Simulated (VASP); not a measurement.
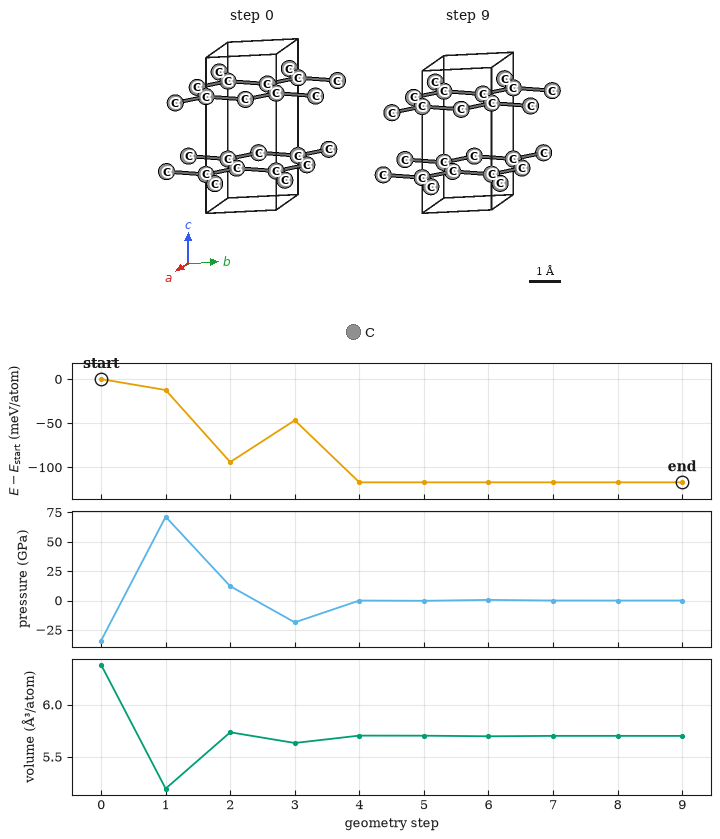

First and last geometry of a relaxation of solid C (set up in P6_3/mmc), with the history of the run. Style: ball-and-stick. Shown: the cell of the calculation, slightly off an axis.

The run lets cell and atoms move.

Theory: Kohn-Sham DFT of a periodic cell, PBE with D3(BJ), VASP PAW PBE potentials, recommended (VASP).

Input
```
SYSTEM = C
PREC = Accurate ; ENCUT = 200
EDIFF = 1E-7 ; ISMEAR = 0
SIGMA = 0.02 ; LREAL = .False.
LASPH = .True. ; NELM = 100
ALGO = Normal ; ISIF = 3
LWAVE = .False. ; LCHARG = .False.
GGA = PE ; IVDW = 12
IBRION = 2 ; NSW = 80
EDIFFG = -0.002
```

Run as
```bash
cat potpaw_PBE.64/C/POTCAR > POTCAR
mpirun -np 1 vasp_std > vasp.out
```

Question: Did the run converge, and what did it change?

Answer: It converged. After 9 geometry steps the energy has fallen by 117 meV per atom. All forces vanish by symmetry, so only the cell relaxes. Pressure: −34.15 GPa at the start and 0.00 GPa at the end. The atoms keep their places relative to the cell (all moves are under 0.005 Å). The drawn cell changes as follows: a = b 2.364 → 2.338 Å (−1.1 %), c 5.272 → 4.817 Å (−8.6 %); the volume changes by −10.7 %. Among the contacts that change: C–C 1.365 → 1.350 Å. The space group stays P6_3/mmc (No. 194). The volume changes by over a tenth within one run on a fixed set of plane waves, so the end point should be relaxed again from the new cell.

Run time: the PBE+D3(BJ) cell relaxation behind this (4 atoms in its input) took 25 s of wall time on one MPI rank of Intel Xeon Platinum 8488C (Sapphire Rapids). The host was shared with other jobs, which can slow a run.

Checking the settings:

A setting needs another look in the VASP run above. ENCUT = 200 eV lies below the default cutoff (ENMAX) of the C potential. An incomplete basis shows most in the stress, where it acts as a false pressure (Pulay stress), and so also in a relaxed cell. The usual choice for stresses is about 1.3 times the largest ENMAX.

The run was repeated with this line in the INCAR, and nothing else changed:

```
ENCUT = 520
```

|  | first run | second run |
| --- | --- | --- |
| relaxed volume per atom (Å³) | 5.70 | 8.30 |
| relaxed length of the first cell vector (Å) | 2.338 | 2.465 |
| relaxed length of the third cell vector (Å) | 4.817 | 6.313 |

With the change the relaxed volume per atom grows by 2.60 Å³ (46 %). As far as this setting goes, the second run's values are the better ones. But the second run ends far from its input cell, whose plane waves it kept, so it should be relaxed again from there. The other settings and the input cell are as before, and weren't tested. The table's cell vectors are those of the input file, which needn't be the axes named or drawn above.

Both runs used VASP 6.6.1, the later one in a build with local bug fixes that don't change this comparison. The second took 95 s on one core of an Intel Xeon 6975P-C, on a shared host.
